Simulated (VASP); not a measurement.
# What spin-orbit coupling changes in Sb2Ru, part 2 of 4

What does spin-orbit coupling change in Sb2Ru, and what does it cost? All runs use LDA. The start is a cell from a database of measured crystal structures.

VASP 6.6.1, plane waves and PAW; the level of theory is named at each step.

So far. Step 2 (Reference run): The pressure is -2.83 GPa and the largest force 0.222 eV/Å, so the cell is not at a minimum at these settings. Step 3 (Band structure (LDA)): There is no gap at this level; the bands overlap by 0.02 eV.

**4. Band structure (LDA + SOC)**

This step: LDA, spin-orbit coupling; plane waves and PAW (Sb, Ru_pv) (VASP 6.6.1).

The mesh alone shows little of the dispersion and can miss band extrema, so KPOINTS_OPT adds a path through the symmetry points after the self-consistent cycle. Spin-orbit coupling needs spinors and the noncollinear program, where each band holds one electron.

Contents of INCAR:

```
SYSTEM = Sb2Ru
PREC = Accurate
ENCUT = 400
EDIFF = 1E-06
NELM = 100
ISMEAR = -1
SIGMA = 0.05
LREAL = .FALSE.
ALGO = Normal
GGA = CA
LNONCOLLINEAR = .TRUE.
MAGMOM = 0 0 0 0 0 0 0 0 0 0 0 0 0 0 0 0 0 0
NBANDS = 60
GGA_COMPAT = .FALSE.
LASPH = .TRUE.
LSORBIT = .TRUE.
LMAXMIX = 4
LORBIT = 11
LWAVE = .FALSE.
LCHARG = .FALSE.
KPAR = 4
```

Contents of POSCAR:

```
Sb2Ru
1.0
    5.9514000000      0.0000000000      0.0000000000
    0.0000000000      6.6743000000      0.0000000000
    0.0000000000      0.0000000000      3.1790000000
Sb Ru
4 2
Direct
    0.1812000000      0.3590000000      0.0000000000
    0.8188000000      0.6410000000      0.0000000000
    0.6812000000      0.1410000000      0.5000000000
    0.3188000000      0.8590000000      0.5000000000
    0.0000000000      0.0000000000      0.0000000000
    0.5000000000      0.5000000000      0.5000000000
```

Contents of KPOINTS:

```
Automatic mesh
0
Gamma
5 4 8
0 0 0
```

Contents of KPOINTS_OPT:

```
Line mode
16
Line-mode
Reciprocal
  0.00000000   0.00000000   0.00000000 GAMMA
  0.00000000   0.00000000   0.50000000 X

  0.00000000   0.00000000   0.50000000 X
  0.50000000   0.00000000   0.50000000 S

  0.50000000   0.00000000   0.50000000 S
  0.50000000   0.00000000   0.00000000 Y

  0.50000000   0.00000000   0.00000000 Y
  0.00000000   0.00000000   0.00000000 GAMMA

  0.00000000   0.00000000   0.00000000 GAMMA
  0.00000000   0.50000000   0.00000000 Z

  0.00000000   0.50000000   0.00000000 Z
  0.00000000   0.50000000   0.50000000 U

  0.00000000   0.50000000   0.50000000 U
  0.50000000   0.50000000   0.50000000 R

  0.50000000   0.50000000   0.50000000 R
  0.50000000   0.50000000   0.00000000 T

  0.50000000   0.50000000   0.00000000 T
  0.00000000   0.50000000   0.00000000 Z

  0.50000000   0.00000000   0.00000000 Y
  0.50000000   0.50000000   0.00000000 T

  0.00000000   0.50000000   0.50000000 U
  0.00000000   0.00000000   0.50000000 X

  0.50000000   0.00000000   0.50000000 S
  0.50000000   0.50000000   0.50000000 R
```

PAW data sets: Sb and Ru_pv (LDA family, release 64).

Command:

```sh
$ mpirun -np 4 vasp_ncl
```

The log of the run:

```text
[... set-up lines as in an earlier step ...]
 entering main loop
       N       E                     dE             d eps       ncg     rms          rms(c)
DAV:   1     0.360244706814E+03    0.36024E+03   -0.19967E+04  6752   0.117E+03
DAV:   2    -0.184455641023E+02   -0.37869E+03   -0.36324E+03  6452   0.319E+02
DAV:   3    -0.430158308917E+02   -0.24570E+02   -0.23582E+02  6396   0.797E+01
DAV:   4    -0.437344160332E+02   -0.71859E+00   -0.71339E+00  6344   0.134E+01
DAV:   5    -0.437537701628E+02   -0.19354E-01   -0.19335E-01  7324   0.244E+00    0.148E+01
DAV:   6    -0.430785579552E+02    0.67521E+00   -0.17625E+00  5792   0.100E+01    0.595E+00
DAV:   7    -0.429081735757E+02    0.17038E+00   -0.96069E-01  5968   0.669E+00    0.523E+00
DAV:   8    -0.427792599906E+02    0.12891E+00   -0.49186E-01  5732   0.550E+00    0.450E-01
DAV:   9    -0.427796786283E+02   -0.41864E-03   -0.23358E-02  6280   0.827E-01    0.351E-01
DAV:  10    -0.427790339986E+02    0.64463E-03   -0.17347E-03  6212   0.276E-01    0.153E-01
DAV:  11    -0.427790014077E+02    0.32591E-04   -0.15316E-04  6260   0.805E-02    0.559E-02
DAV:  12    -0.427789997547E+02    0.16530E-05   -0.26504E-05  6120   0.306E-02    0.177E-02
DAV:  13    -0.427789986251E+02    0.11296E-05   -0.76918E-06  5936   0.166E-02    0.373E-03
DAV:  14    -0.427789986302E+02   -0.50259E-08   -0.90054E-07  3528   0.436E-03
   1 F= -.42778999E+02 E0= -.42777540E+02  d E =-.291773E-02  mag=    -0.0000    -0.0000     0.0000
 Start KPOINTS_OPT (optional k-point list driver)
k-point batch [1-45\192]
       N       E                     dE             ncg
DAV:   1     0.881405346013E+04   -0.40777E+05     6792
DAV:   2    -0.767047718433E+04   -0.16485E+05     6280
DAV:   3    -0.872274494153E+04   -0.10523E+04     6536
DAV:   4    -0.875238450832E+04   -0.29640E+02     6376
DAV:   5    -0.875330323493E+04   -0.91873E+00     7524
DAV:   6    -0.875332629956E+04   -0.23065E-01     6784
DAV:   7    -0.875332702830E+04   -0.72875E-03     7580
DAV:   8    -0.875332704927E+04   -0.20972E-04     5276
DAV:   9    -0.875332705033E+04   -0.10520E-05     3948
DAV:  10    -0.875332705053E+04   -0.20200E-06     3460
[...]
k-point batch [181-192\192]
       N       E                     dE             ncg
DAV:   1     0.398723852323E+05   -0.16679E+05     1808
DAV:   2     0.357296241217E+05   -0.41428E+04     1584
DAV:   3     0.354326706546E+05   -0.29695E+03     1792
DAV:   4     0.354242883112E+05   -0.83823E+01     1656
DAV:   5     0.354240641640E+05   -0.22415E+00     1988
DAV:   6     0.354240578147E+05   -0.63493E-02     1828
DAV:   7     0.354240576166E+05   -0.19811E-03     2004
DAV:   8     0.354240576112E+05   -0.53422E-05     1404
DAV:   9     0.354240576110E+05   -0.23612E-06     1044
```

Elapsed: 8.6 min, on 4 MPI ranks of Intel Xeon Platinum 8175M at 2.50GHz (Skylake/Cascade Lake), shared host; peak memory 3 GiB; 30 min of CPU time.

From OUTCAR (step 4):

```text
 Found     45 irreducible k-points:

   k-points           NKPTS =     45   k-points in BZ     NKDIM =     45   number of bands    NBANDS=     60

   NELECT =      48.0000    total number of electrons

 E-fermi :   9.5455

 k-point     1 :       0.0000    0.0000    0.0000
  band No.  band energies     occupation
    ...
     44       8.8255      1.00000
     45       8.8704      1.00000
     46       8.8704      1.00000
     47       8.9751      0.99999
     48       8.9751      0.99999
     49      11.2821      0.00000
     50      11.2821      0.00000
     51      11.9286      0.00000
     52      11.9286      0.00000
     53      12.7321      0.00000
    ...

 k-point     2 :       0.2000    0.0000    0.0000
  band No.  band energies     occupation
    ...
     44       8.7629      1.00000
     45       8.8466      1.00000
     46       8.8466      1.00000
     47       8.9359      0.99999
     48       8.9359      0.99999
     49      11.4236      0.00000
     50      11.4236      0.00000
     51      12.2684      0.00000
     52      12.2684      0.00000
     53      12.5789      0.00000
    ...

  Total       -2.1135865     -2.5269049     -1.7226456      0.0000000      0.0000000      0.0000000
  in kB      -26.8173105    -32.0615188    -21.8570286      0.0000000      0.0000000      0.0000000
  external PRESSURE =     -26.9119526 kB  Pullay stress =       0.0000000 kB

 POSITION                                       TOTAL-FORCE (eV/Angst)
 -----------------------------------------------------------------------------------
      1.07839      2.39607      0.00000         0.156617     -0.159210      0.000000
      4.87301      4.27823      0.00000        -0.156617      0.159210      0.000000
      4.05409      0.94108      1.58950         0.156617      0.159210     -0.000000
      1.89731      5.73322      1.58950        -0.156617     -0.159210      0.000000
      0.00000      0.00000      0.00000         0.000000      0.000000      0.000000
      2.97570      3.33715      1.58950         0.000000      0.000000      0.000000
 -----------------------------------------------------------------------------------
    total drift:                               -0.000000      0.000000      0.000000

  FREE ENERGIE OF THE ION-ELECTRON SYSTEM (eV)
  ---------------------------------------------------
  free  energy   TOTEN  =       -42.7789986302 eV

  energy  without entropy=      -42.7760809024  energy(sigma->0) =      -42.77753977

 Spin-Orbit-Coupling matrix elements
 Ion:    1  E_soc:     -0.1316768
 Ion:    2  E_soc:     -0.1316768
 Ion:    3  E_soc:     -0.1316768
 Ion:    4  E_soc:     -0.1316768
 Ion:    5  E_soc:     -0.2812690
 Ion:    6  E_soc:     -0.2812690

 total charge
# of ion       s       p       d       tot
------------------------------------------
    1        1.153   1.255   0.075   2.483
    2        1.153   1.255   0.075   2.483
    3        1.153   1.255   0.075   2.483
    4        1.153   1.255   0.075   2.483
    5        0.309   6.254   6.168  12.731
    6        0.309   6.254   6.168  12.731
--------------------------------------------------
tot          5.230  17.529  12.638  35.396

 magnetization (x)
# of ion       s       p       d       tot
------------------------------------------
    1        0.000   0.000   0.000   0.000
    2        0.000   0.000   0.000   0.000
    3        0.000   0.000   0.000   0.000
    4        0.000   0.000   0.000   0.000
    5        0.000   0.000   0.000   0.000
    6        0.000   0.000   0.000   0.000
--------------------------------------------------
tot          0.000   0.000   0.000   0.000

 magnetization (y)
# of ion       s       p       d       tot
------------------------------------------
    1        0.000   0.000   0.000   0.000
    2        0.000   0.000   0.000   0.000
    3        0.000   0.000   0.000   0.000
    4        0.000   0.000   0.000   0.000
    5        0.000   0.000   0.000   0.000
    6        0.000   0.000   0.000   0.000
--------------------------------------------------
tot          0.000   0.000   0.000   0.000

 magnetization (z)
# of ion       s       p       d       tot
------------------------------------------
    1       -0.000   0.000   0.000   0.000
    2       -0.000   0.000   0.000   0.000
    3        0.000  -0.000  -0.000  -0.000
    4        0.000  -0.000  -0.000  -0.000
    5       -0.000   0.000   0.000  -0.000
    6        0.000  -0.000  -0.000   0.000
--------------------------------------------------
tot         -0.000   0.000   0.000   0.000

[... 8 parts as in an earlier step ...]

[... 5 further parts left out ...]
```

At this level the cell is under a tension of 2.7 GPa, so at these settings it is away from equilibrium.

This step gave:

```yaml
scf_cycles: 14
bands: 60
free_energy_toten: -42.78 eV
energy_at_zero_smearing: -42.78 eV
fermi_energy: 9.546 eV
pressure: -2.691 GPa
```

On-site spin-orbit energy by atom:

```
atom  on-site spin-orbit energy (eV)
 Sb1                          -0.132
 Sb2                          -0.132
 Sb3                          -0.132
 Sb4                          -0.132
 Ru5                          -0.281
 Ru6                          -0.281
```

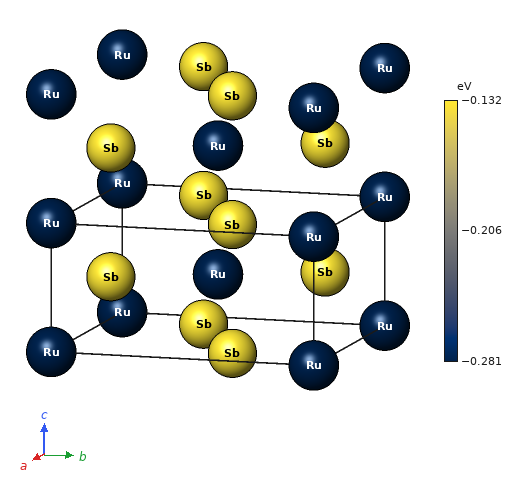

Atoms coloured by on-site spin-orbit energy. 1×1×2 cells are drawn. Some periodic images of atoms are drawn too.

Electronic bands along the path, in eV, zero at the Fermi level; v1 is the highest filled band, c1 the lowest empty one:

```
    point     v4     v3     v2     v1    c1    c2    c3    c4
        Γ  -0.68  -0.68  -0.57  -0.57  1.74  1.74  2.38  2.38
        X  -0.69  -0.69  -0.69  -0.69  0.57  0.57  0.57  0.57
        S  -0.98  -0.98  -0.94  -0.94  0.95  0.95  0.99  0.99
        Y  -0.72  -0.72  -0.72  -0.72  2.79  2.79  2.79  2.79
        Γ  -0.68  -0.68  -0.57  -0.57  1.74  1.74  2.38  2.38
        Z  -0.52  -0.52  -0.52  -0.52  2.31  2.31  2.31  2.31
        U  -0.20  -0.20  -0.12  -0.12  0.47  0.47  0.53  0.53
        R   0.02   0.02   0.02   0.02  0.62  0.62  0.62  0.62
        T  -0.64  -0.64  -0.64  -0.64  1.35  1.35  1.35  1.35
        Z  -0.52  -0.52  -0.52  -0.52  2.31  2.31  2.31  2.31
jump to Y  -0.72  -0.72  -0.72  -0.72  2.79  2.79  2.79  2.79
        T  -0.64  -0.64  -0.64  -0.64  1.35  1.35  1.35  1.35
jump to U  -0.20  -0.20  -0.12  -0.12  0.47  0.47  0.53  0.53
        X  -0.69  -0.69  -0.69  -0.69  0.57  0.57  0.57  0.57
jump to S  -0.98  -0.98  -0.94  -0.94  0.95  0.95  0.99  0.99
        R   0.02   0.02   0.02   0.02  0.62  0.62  0.62  0.62
```

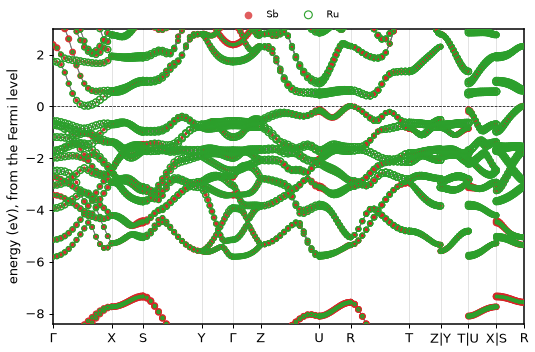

Electronic bands along the path; dots are coloured as in the legend, and their area grows with the weight.

Force by atom:

```
atom  x (eV/Å)  y (eV/Å)  z (eV/Å)   size
 Sb1     0.157    -0.159     0.000  0.223
 Sb2    -0.157     0.159     0.000  0.223
 Sb3     0.157     0.159     0.000  0.223
 Sb4    -0.157    -0.159     0.000  0.223
 Ru5     0.000     0.000     0.000  0.000
 Ru6     0.000     0.000     0.000  0.000
```

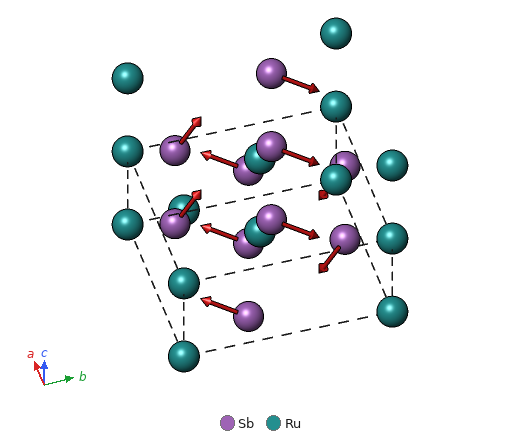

Force as arrows, the longest 0.223 eV/Å. 1×1×2 cells are drawn. Some periodic images of atoms are drawn too.

There is no gap at this level: valence and conduction bands touch or overlap by little. Without the coupling there was no gap either. The run took 3.8 times the core time, with 60 spinor bands against 40.

**5. Total and projected DOS (LDA)**

This step: LDA; plane waves and PAW (Sb, Ru_pv) (VASP 6.6.1).

Here the states are counted by energy and projected on the atoms.

Contents of INCAR:

```
SYSTEM = Sb2Ru
PREC = Accurate
ENCUT = 400
EDIFF = 1E-06
NELM = 100
ISMEAR = -5
SIGMA = 0.05
LREAL = .FALSE.
ALGO = Normal
GGA = CA
NBANDS = 40
LASPH = .TRUE.
LORBIT = 11
LWAVE = .FALSE.
LCHARG = .FALSE.
KPAR = 4
NEDOS = 2001
```

POSCAR is that of step 4.

KPOINTS is that of step 4.

Command:

```sh
$ mpirun -np 4 vasp_std
```

The log of the run:

```text
[... set-up lines as in an earlier step ...]
 entering main loop
       N       E                     dE             d eps       ncg     rms          rms(c)
DAV:   1     0.310640313080E+03    0.31064E+03   -0.19405E+04  4152   0.869E+02
DAV:   2    -0.284391382209E+02   -0.33908E+03   -0.32112E+03  4232   0.253E+02
DAV:   3    -0.430007653498E+02   -0.14562E+02   -0.14250E+02  4336   0.535E+01
DAV:   4    -0.432134229104E+02   -0.21266E+00   -0.21245E+00  4192   0.707E+00
DAV:   5    -0.432197933414E+02   -0.63704E-02   -0.63700E-02  4872   0.125E+00    0.139E+01
DAV:   6    -0.425286299158E+02    0.69116E+00   -0.11733E+00  4096   0.735E+00    0.542E+00
DAV:   7    -0.423762187963E+02    0.15241E+00   -0.43537E-01  4008   0.513E+00    0.461E+00
DAV:   8    -0.422367671690E+02    0.13945E+00   -0.34691E-01  4056   0.430E+00    0.436E-01
DAV:   9    -0.422364401578E+02    0.32701E-03   -0.17965E-02  4432   0.612E-01    0.279E-01
DAV:  10    -0.422359467529E+02    0.49340E-03   -0.13117E-03  4664   0.194E-01    0.100E-01
DAV:  11    -0.422359296730E+02    0.17080E-04   -0.97096E-05  4104   0.554E-02    0.279E-02
DAV:  12    -0.422359258996E+02    0.37735E-05   -0.14356E-05  4144   0.208E-02    0.612E-03
DAV:  13    -0.422359260400E+02   -0.14046E-06   -0.16106E-06  3256   0.520E-03
   1 F= -.42235926E+02 E0= -.42235926E+02  d E =0.000000E+00
```

Elapsed: 43 s, on 4 MPI ranks; peak memory 1 GiB; 2.5 min of CPU time.

From OUTCAR (step 5):

```text
   NELECT =      48.0000    total number of electrons

 E-fermi :   9.4623

 k-point     1 :       0.0000    0.0000    0.0000
  band No.  band energies     occupation
    ...
     20       7.8153      2.00000
     21       8.3691      2.00000
     22       8.8453      2.00000
     23       8.8829      2.00000
     24       8.9179      2.00000
     25      11.2805      0.00000
     26      11.9319      0.00000
     27      13.0387      0.00000
     28      13.4860      0.00000
     29      14.1185      0.00000
    ...

  Total       -2.1961719     -2.5683244     -1.8914630      0.0000000      0.0000000      0.0000000
  in kB      -27.8651585    -32.5870516    -23.9989943      0.0000000      0.0000000      0.0000000
  external PRESSURE =     -28.1504014 kB  Pullay stress =       0.0000000 kB

 POSITION                                       TOTAL-FORCE (eV/Angst)
 -----------------------------------------------------------------------------------
      1.07839      2.39607      0.00000         0.146704     -0.164810      0.000000
      4.87301      4.27823      0.00000        -0.146704      0.164810     -0.000000
      4.05409      0.94108      1.58950         0.146704      0.164810      0.000000
      1.89731      5.73322      1.58950        -0.146704     -0.164810     -0.000000
      0.00000      0.00000      0.00000         0.000000      0.000000      0.000000
      2.97570      3.33715      1.58950         0.000000      0.000000      0.000000
 -----------------------------------------------------------------------------------
    total drift:                               -0.000000      0.000000     -0.000000

  FREE ENERGIE OF THE ION-ELECTRON SYSTEM (eV)
  ---------------------------------------------------
  free  energy   TOTEN  =       -42.2359260400 eV

  energy  without entropy=      -42.2359260400  energy(sigma->0) =      -42.23592604

[... 9 parts as in an earlier step ...]

[... 8 further parts left out ...]
```

Numbers from this step:

```yaml
scf_cycles: 13
bands: 40
free_energy_toten: -42.24 eV
fermi_energy: 9.462 eV
pressure: -2.815 GPa
```

The density of states has structure finer than the step of the table below, so its rows give means over 1 eV, whole bins alone (the curve runs from -12.0 to 3.27 eV). Peaks (eV: height): total -2.6: 7.23, -1.7: 12.2, -1.4: 12.2, -0.6: 11.2; Ru d -1.7: 7.23, -1.4: 6.82, -0.6: 6.16, 0.7: 2.86; Sb p -4.7: 1.22, -1.7: 1.28, -1.4: 1.34, -0.4: 1.69; Sb s -9.2: 2.27, -7.9: 1.25, 2.1: 0.433; Ru p -2.4: 0.141, -1.4: 0.285, -0.8: 0.150, -0.5: 0.261.

States under -12.0 eV and over 3.3 eV are left out. Table of density of states by energy, zero at the valence-band top; means over each step; values in states/eV/cell:

```
energy (eV)   total     Ru d     Sb p    Sb s     Ru p     Ru s     Sb d
        -11    1.38   0.0154   0.0275   0.678   0.0151   0.0354   5.3e-4
        -10    1.72   0.0539   0.0397   0.881   0.0178   0.0357  0.00208
         -9    2.70    0.116   0.0541    1.45   0.0404   0.0478  0.00552
         -8    1.64    0.127   0.0449   0.887   0.0261   0.0232  0.00294
         -7  0.0664  0.00293  0.00192  0.0369  0.00171   6.0e-4   8.9e-5
         -6  0.0388  0.00533  0.00986  7.2e-4   2.7e-4  0.00203   6.2e-5
         -5    3.10    0.501    0.767  0.0724   0.0375    0.146   0.0108
         -4    3.84     1.09    0.862  0.0975   0.0515    0.123   0.0201
         -3    5.41     2.30    0.992  0.0790   0.0840   0.0799   0.0520
         -2    7.31     3.87    0.964   0.109    0.125   0.0604   0.0910
         -1    6.40     3.45    0.852  0.0676    0.149   0.0322   0.0899
          0    2.08    0.925    0.410  0.0276   0.0593  0.00649   0.0264
          1    2.32     1.29    0.344  0.0932   0.0214   0.0210   0.0172
          2    3.66     1.41    0.691   0.274   0.0402   0.0568   0.0829
```

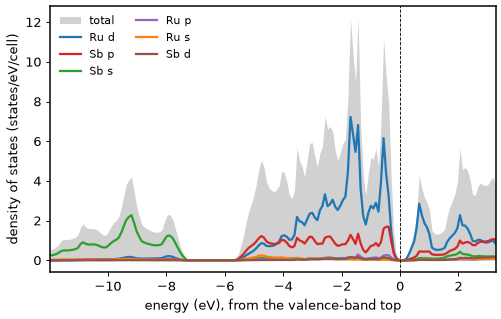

Density of states against energy.

Force by atom:

```
atom  x (eV/Å)  y (eV/Å)  z (eV/Å)   size
 Sb1     0.147    -0.165     0.000  0.221
 Sb2    -0.147     0.165     0.000  0.221
 Sb3     0.147     0.165     0.000  0.221
 Sb4    -0.147    -0.165     0.000  0.221
 Ru5     0.000     0.000     0.000  0.000
 Ru6     0.000     0.000     0.000  0.000
```

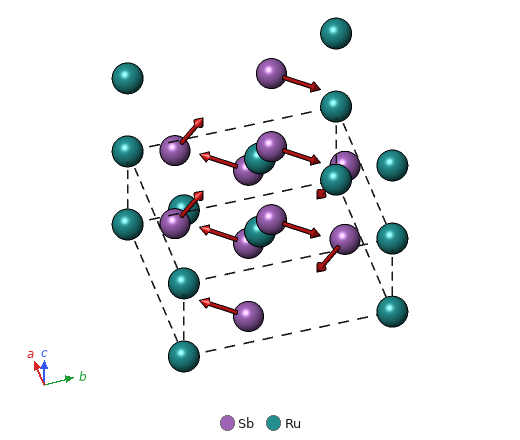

Force as arrows, the longest 0.221 eV/Å. 1×1×2 cells are drawn. Some periodic images of atoms are drawn too.

**Correction: a gap that belongs to the k mesh**

The gap of the density-of-states run in step 5 is read on a 5×4×8 mesh. A mesh only samples the bands, so where they touch or overlap between its points it shows a gap that is too wide, or isn't there at all.

The rerun has a denser mesh, with multiples of six so that it holds the zone's halves and thirds. Changes to INCAR:

```diff
-KPAR = 4
+KPAR = 1
```

KPOINTS:

```
Automatic mesh
0
Gamma
24 18 36
0 0 0
```

VASP rounds the bands to 48 for these ranks. Started by `mpirun -np 16 vasp_std`, it ends with:

```text
DAV:  11    -0.422350841787E+02    0.10413E-04   -0.65238E-05284464   0.299E-02    0.160E-02
DAV:  12    -0.422350819832E+02    0.21955E-05   -0.11227E-05294528   0.123E-02    0.375E-03
DAV:  13    -0.422350820955E+02   -0.11234E-06   -0.87055E-07196192   0.420E-03
   1 F= -.42235082E+02 E0= -.42235082E+02  d E =0.000000E+00
```

The runs side by side:

| run | k mesh | gap (eV) | wall time |
| --- | --- | --- | --- |
| first run | 5×4×8 | 0.119 | 43 s |
| the same again | 5×4×8 | 0.119 | 14 s |
| test | 12×6×12 | 0.000 | 43 s |
| test | 18×12×24 | 0.000 | 3.6 min |
| rerun | 24×18×36 | 0.000 | 23 min |

The last step of the series changes these results by at most 0.001 eV, which is about how well the rerun is converged in this setting. The first run was on 4 MPI ranks of Intel Xeon Platinum 8175M at 2.50GHz (Skylake/Cascade Lake), shared host. The new runs used another build of VASP 6.6.1, on 16 MPI ranks of AMD EPYC (Zen 3) in a virtual machine, shared host.

The gap goes from 0.119 to 0.000 eV. So there is no gap. The new values replace the first ones. The other numbers above are still those of the first settings.

(Continued in part 3 of 4.)

[Lines on the potential files, build, host, timing and source positions are cut from VASP's logs without a mark.]

[Logs are printed without paths, hosts, clocks, repeated set-up lines and the standing remarks that a program may print on its own settings, such as how far it seeks lower states.]

[Hosts, paths, dates, database ids (printed as entryN), source tags and the programs' standing remarks are cut or masked in the printed files.]

[In band tables of VASP the shares of atoms and orbitals are scaled to a sum of 1 inside the atoms' spheres.]
